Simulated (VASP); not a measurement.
Geometry relaxation of GeSb₂Te₄ (part 2 of 2)

GeSb₂Te₄ (P4/mmm, 7 atoms in the cell); Kohn-Sham DFT of a periodic cell, PBE, VASP PAW PBE potentials, recommended, no spin polarisation (VASP 6.6.1); cutoff 520 eV, 4×4×10 k-mesh, Gaussian smearing of 0.1 eV. The structure was built on a prototype by a generator; it need not be a known phase.

Geometry of the input (Å; fractional positions):
```
8.2774  0.0000  0.0000
-0.0000  8.2774  -0.0000
0.0000  0.0000  3.1658
Ge 0.0000  0.0000  0.0000
Sb 0.0000  0.5000  0.5000
Sb 0.5000  0.0000  0.5000
Te 0.7451  0.7451  0.0000
Te 0.2549  0.2549  0.0000
Te 0.7451  0.2549  0.0000
Te 0.2549  0.7451  0.0000
```

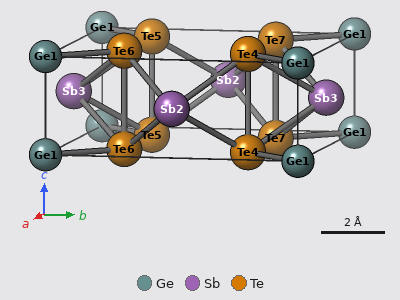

Figure 1. The geometry at step 1, counting from 0 (ball-and-stick view of the cell of the calculation, seen slightly off an axis; atoms are numbered from 1 in the order of the input).

Parts of OUTCAR, continued:
```
  FORCE on cell =-STRESS in cart. coord.  units (eV):
  Direction    XX          YY          ZZ          XY          YZ          ZX
  --------------------------------------------------------------------------------------
  -------------------------------------------------------------------------------------
  Total        0.0071161      0.0071161     -0.0583847      0.0000000      0.0000000      0.0000000
  in kB        0.0525634      0.0525634     -0.4312601      0.0000000      0.0000000      0.0000000
  external PRESSURE =      -0.1087111 kB  Pullay stress =       0.0000000 kB

 VOLUME and BASIS-vectors are now :
 -----------------------------------------------------------------------------
  energy-cutoff  :      520.00
  volume of cell :      216.91
      direct lattice vectors                 reciprocal lattice vectors
     8.277358902  0.000000000  0.000000000     0.120811482  0.000000000  0.000000000
     0.000000000  8.277358902  0.000000000     0.000000000  0.120811482  0.000000000
     0.000000000  0.000000000  3.165822470     0.000000000  0.000000000  0.315873682

 POSITION                                       TOTAL-FORCE (eV/Angst)
 -----------------------------------------------------------------------------------
      0.00000      0.00000      0.00000         0.000000      0.000000      0.000000
      0.00000      4.13868      1.58291         0.000000      0.000000      0.000000
      4.13868      0.00000      1.58291         0.000000      0.000000      0.000000
      6.16785      6.16785      0.00000        -0.001408     -0.001408      0.000000
      2.10951      2.10951      0.00000         0.001408      0.001408      0.000000
      6.16785      2.10951      0.00000        -0.001408      0.001408     -0.000000
      2.10951      6.16785      0.00000         0.001408     -0.001408      0.000000
 -----------------------------------------------------------------------------------
    total drift:                                0.000000      0.000000     -0.000000

  FREE ENERGIE OF THE ION-ELECTRON SYSTEM (eV)
  ---------------------------------------------------
  free  energy   TOTEN  =       -24.0122072796 eV

  energy  without entropy=      -23.9890308797  energy(sigma->0) =      -24.00061908

--------------------------------------- Ionic step        2  -------------------------------------------

 number of electron      48.0000016 magnetization

 Free energy of the ion-electron system (eV)
  ---------------------------------------------------
  ext. energy  EPLUGINS =         0.00000000
  ---------------------------------------------------
  free energy    TOTEN  =       -24.01221825 eV

  energy without entropy =      -23.98903109  energy(sigma->0) =      -24.00062467

 E-fermi :   6.2882     XC(G=0):  -9.3444

 val. band max:        6.2836045010   @ k =   0.2500   0.0000   0.1000
 cond. band min:       6.2893869757   @ k =   0.5000   0.0000   0.5000
 fundamental gap:      0.0057824747
 Fermi energy:         6.2882106193

 k-point     1 :       0.0000    0.0000    0.0000
  band No.  band energies     occupation
      1     -18.5369      2.00000
      2     -18.5313      2.00000
      3     -18.5185      2.00000
      4     -18.4923      2.00000
      5     -18.4923      2.00000
      6      -7.0480      2.00000
      7      -5.9298      2.00000
      8      -5.9298      2.00000
      9      -5.4173      2.00000
     10      -4.7903      2.00000
     11      -3.1939      2.00000
     12      -1.9800      2.00000
     13       0.5853      2.00000
     14       0.5853      2.00000
     15       3.2470      2.00000
     16       3.2470      2.00000
     17       3.7562      2.00000
     18       4.2156      2.00000
     19       4.8683      2.00000
     20       4.9921      2.00000
     21       5.0952      2.00000
     22       5.0952      2.00000
     23       7.7744      0.00000
     24       8.1817      0.00000
     25       8.1817      0.00000
     26       8.8217      0.00000
     27       8.8217      0.00000
     28       9.0661      0.00000

 k-point     2 :       0.2500    0.0000    0.0000
  band No.  band energies     occupation
      1     -18.5369      2.00000
      2     -18.5313      2.00000
      3     -18.5185      2.00000
      4     -18.4923      2.00000
      5     -18.4923      2.00000
      6      -6.9481      2.00000
      7      -6.2182      2.00000
      8      -5.8651      2.00000
      9      -5.5038      2.00000
     10      -4.4301      2.00000
     11      -3.3448      2.00000
     12      -2.0651      2.00000
     13       0.9107      2.00000
     14       0.9639      2.00000
     15       2.6458      2.00000
     16       3.0478      2.00000
     17       3.3731      2.00000
     18       3.6234      2.00000
     19       4.4005      2.00000
     20       4.5937      2.00000
     21       6.3167      0.68685
     22       6.5475      0.00025
     23       7.8586      0.00000
     24       7.8731      0.00000
     25       8.5226      0.00000
     26       8.5687      0.00000
     27       8.8633      0.00000
     28       9.0788      0.00000

 k-point     3 :       0.5000    0.0000    0.0000
  band No.  band energies     occupation
      1     -18.5369      2.00000
      2     -18.5313      2.00000
      3     -18.5185      2.00000
      4     -18.4923      2.00000
      5     -18.4923      2.00000
      6      -6.7131      2.00000
      7      -6.5857      2.00000
      8      -5.7137      2.00000
      9      -5.6765      2.00000
     10      -3.9084      2.00000
     11      -3.7249      2.00000
     12      -2.1223      2.00000
     13       1.5409      2.00000
     14       1.7395      2.00000
     15       1.8681      2.00000
     16       2.2370      2.00000
     17       2.8450      2.00000
     18       3.4437      2.00000
     19       4.3714      2.00000
     20       4.7620      2.00000
     21       7.3341      0.00000
     22       7.6000      0.00000
     23       7.9853      0.00000
     24       8.0276      0.00000
     25       8.1052      0.00000
     26       8.2210      0.00000
     27       8.4715      0.00000
     28       8.9679      0.00000

 k-point     4 :       0.2500    0.2500    0.0000
  band No.  band energies     occupation
      1     -18.5369      2.00000
      2     -18.5313      2.00000
      3     -18.5185      2.00000
      4     -18.4923      2.00000
      5     -18.4923      2.00000
      6      -6.8521      2.00000
      7      -6.2574      2.00000
      8      -5.9904      2.00000
      9      -5.6152      2.00000
     10      -4.1418      2.00000
     11      -3.3916      2.00000
     12      -2.0980      2.00000
     13       0.7477      2.00000
     14       1.6102      2.00000
     15       2.1765      2.00000
     16       2.8077      2.00000
     17       2.8259      2.00000
     18       3.9612      2.00000
     19       4.5795      2.00000
     20       4.7619      2.00000
     21       5.6024      2.00000
     22       7.6838      0.00000
     23       7.9650      0.00000
     24       7.9698      0.00000
     25       8.4783      0.00000
     26       8.5187      0.00000
     27       8.7656      0.00000
     28       8.7789      0.00000

 k-point     5 :       0.5000    0.2500    0.0000
  band No.  band energies     occupation
      1     -18.5369      2.00000
      2     -18.5313      2.00000
      3     -18.5185      2.00000
      4     -18.4923      2.00000
      5     -18.4923      2.00000
      6      -6.6238      2.00000
      7      -6.5319      2.00000
      8      -5.9152      2.00000
      9      -5.7913      2.00000
     10      -3.7087      2.00000
     11      -3.6194      2.00000
     12      -2.1320      2.00000
     13       1.1770      2.00000
     14       1.2633      2.00000
     15       2.0917      2.00000
     16       2.6352      2.00000
     17       3.2008      2.00000
     18       3.2861      2.00000
     19       4.1308      2.00000
     20       5.2548      2.00000
     21       6.5316      0.00058
     22       6.5490      0.00023
     23       8.1831      0.00000
     24       8.2324      0.00000
     25       8.2630      0.00000
     26       8.8130      0.00000
     27       8.8927      0.00000
     28       9.0759      0.00000

 [... the levels of 18 k-points are left out ...]

 k-point    24 :       0.5000    0.5000    0.3000
  band No.  band energies     occupation
      1     -18.5356      2.00000
      2     -18.5302      2.00000
      3     -18.5029      2.00000
      4     -18.5029      2.00000
      5     -18.4853      2.00000
      6      -5.2508      2.00000
      7      -5.2508      2.00000
      8      -5.0847      2.00000
      9      -4.8100      2.00000
     10      -2.5314      2.00000
     11      -2.5314      2.00000
     12      -1.1167      2.00000
     13       2.3233      2.00000
     14       2.3951      2.00000
     15       2.6546      2.00000
     16       2.6546      2.00000
     17       2.7956      2.00000
     18       2.9502      2.00000
     19       3.3680      2.00000
     20       3.3680      2.00000
     21       4.2024      2.00000
     22       4.7180      2.00000
     23       4.7180      2.00000
     24       5.6145      2.00000
     25       6.3722      0.23492
     26       6.3722      0.23492
     27       6.6331      0.00000
     28       7.0524      0.00000

 [... further k-points ...]

------------------------ aborting loop because EDIFF is reached ----------------------------------------

  FORCE on cell =-STRESS in cart. coord.  units (eV):
  Direction    XX          YY          ZZ          XY          YZ          ZX
  --------------------------------------------------------------------------------------
  -------------------------------------------------------------------------------------
  Total        0.0140034      0.0140034     -0.0133108      0.0000000      0.0000000     -0.0000000
  in kB        0.1034552      0.1034552     -0.0983383      0.0000000      0.0000000     -0.0000000
  external PRESSURE =       0.0361907 kB  Pullay stress =       0.0000000 kB

 VOLUME and BASIS-vectors are now :
 -----------------------------------------------------------------------------
  energy-cutoff  :      520.00
  volume of cell :      216.87
      direct lattice vectors                 reciprocal lattice vectors
     8.277602469  0.000000000  0.000000000     0.120807928  0.000000000  0.000000000
     0.000000000  8.277602469  0.000000000     0.000000000  0.120807928  0.000000000
    -0.000000000  0.000000000  3.165058159    -0.000000000  0.000000000  0.315949960

 POSITION                                       TOTAL-FORCE (eV/Angst)
 -----------------------------------------------------------------------------------
      0.00000      0.00000      0.00000        -0.000000      0.000000      0.000000
     -0.00000      4.13880      1.58253         0.000000      0.000000      0.000000
      4.13880      0.00000      1.58253         0.000000      0.000000      0.000000
      6.16799      6.16799      0.00000        -0.000999     -0.000999     -0.000000
      2.10961      2.10961      0.00000         0.000999      0.000999      0.000000
      6.16799      2.10961      3.16506        -0.000999      0.000999     -0.000000
      2.10961      6.16799      0.00000         0.000999     -0.000999      0.000000
 -----------------------------------------------------------------------------------
    total drift:                               -0.000000      0.000000     -0.000000

  FREE ENERGIE OF THE ION-ELECTRON SYSTEM (eV)
  ---------------------------------------------------
  free  energy   TOTEN  =       -24.0122182516 eV

  energy  without entropy=      -23.9890310919  energy(sigma->0) =      -24.00062467

 reached required accuracy - stopping structural energy minimisation
```

CONTCAR:
```
GeSb2Te4
   1.00000000000000
     8.2776024694701942    0.0000000000000000    0.0000000000000000
     0.0000000000000000    8.2776024694701942    0.0000000000000000
    -0.0000000000000000    0.0000000000000000    3.1650581591469926
  Ge              Sb              Te
     1     2     4
Direct
     0.0000000000000000    0.0000000000000000    0.0000000000000000
     0.0000000000000000    0.5000000000000000    0.5000000000000000
     0.5000000000000000    0.0000000000000000    0.5000000000000000
     0.7451422563033181    0.7451422563033181    0.0000000000000000
     0.2548577436966819    0.2548577436966819    0.0000000000000000
     0.7451422563033181    0.2548577436966819    1.0000000000000000
     0.2548577436966819    0.7451422563033181    0.0000000000000000

  0.00000000E+00  0.00000000E+00  0.00000000E+00
  0.00000000E+00  0.00000000E+00  0.00000000E+00
  0.00000000E+00  0.00000000E+00  0.00000000E+00
  0.00000000E+00  0.00000000E+00  0.00000000E+00
  0.00000000E+00  0.00000000E+00  0.00000000E+00
  0.00000000E+00  0.00000000E+00  0.00000000E+00
  0.00000000E+00  0.00000000E+00  0.00000000E+00
```

Trajectory as extended XYZ (Å, eV, eV/Å), 2 frames, from step=0 to step=1:
```
7
Lattice="8.2774 0.0000 0.0000 0.0000 8.2774 0.0000 0.0000 0.0000 3.1658" Properties=species:S:1:pos:R:3:forces:R:3 step=0 energy=-24.01221
Ge    0.0000    0.0000    0.0000    0.0000   0.0000   0.0000
Sb    0.0000    4.1387    1.5829    0.0000   0.0000   0.0000
Sb    4.1387    0.0000    1.5829    0.0000   0.0000   0.0000
Te    6.1679    6.1679    0.0000   -0.0014  -0.0014   0.0000
Te    2.1095    2.1095    0.0000    0.0014   0.0014   0.0000
Te    6.1679    2.1095    0.0000   -0.0014   0.0014   0.0000
Te    2.1095    6.1679    0.0000    0.0014  -0.0014   0.0000
7
Lattice="8.2776 0.0000 0.0000 0.0000 8.2776 0.0000 -0.0000 0.0000 3.1651" Properties=species:S:1:pos:R:3:forces:R:3 step=1 energy=-24.01222
Ge    0.0000    0.0000    0.0000    0.0000   0.0000   0.0000
Sb    0.0000    4.1388    1.5825    0.0000   0.0000   0.0000
Sb    4.1388    0.0000    1.5825    0.0000   0.0000   0.0000
Te    6.1680    6.1680    0.0000   -0.0010  -0.0010   0.0000
Te    2.1096    2.1096    0.0000    0.0010   0.0010   0.0000
Te    6.1680    2.1096    3.1651   -0.0010   0.0010   0.0000
Te    2.1096    6.1680    0.0000    0.0010  -0.0010   0.0000
```

Run time: the PBE cell relaxation behind this (7 atoms in its input) took 58 s (wall time) on 4 MPI ranks of Intel Xeon 6975P-C (Granite Rapids). The command was `mpirun -np 4 vasp_std > vasp.out`. The host was shared with other jobs.

A second look at the settings:

The output of the VASP run above holds a warning:

```
Your highest band is occupied at some k-points! Unless you are
performing a calculation for an insulator or semiconductor, without
unoccupied bands, you have included TOO FEW BANDS!! Please increase
the parameter NBANDS in file INCAR to ensure that the highest band
is unoccupied at all k-points. It is always recommended to include
a few unoccupied bands to accelerate the convergence of
molecular-dynamics runs (even for insulators or semiconductors),
since the presence of unoccupied bands improves wavefunction
prediction and helps to suppress 'band-crossings'.
```

With 28 bands the highest one wasn't always empty. A run without an empty band can't tell whether further states should be occupied, and if they should, its results are off.

The run was repeated with this line in the INCAR, and nothing else changed:

```
NBANDS = 40
```

The warning no longer appears.

|  | first run | second run |
| --- | --- | --- |
| energy per atom, σ → 0 (eV) | -3.4287 | -3.4286 |
| relaxed volume per atom (Å³) | 30.98 | 30.98 |
| relaxed length of the first cell vector (Å) | 8.278 | 8.278 |
| relaxed length of the third cell vector (Å) | 3.165 | 3.165 |

Here the values hardly move, which could only be known by checking.

Both runs used VASP 6.6.1, the later one in a build with local bug fixes. The second took 6.3 min on one core of an Intel Xeon Platinum 8259CL, on a shared host.
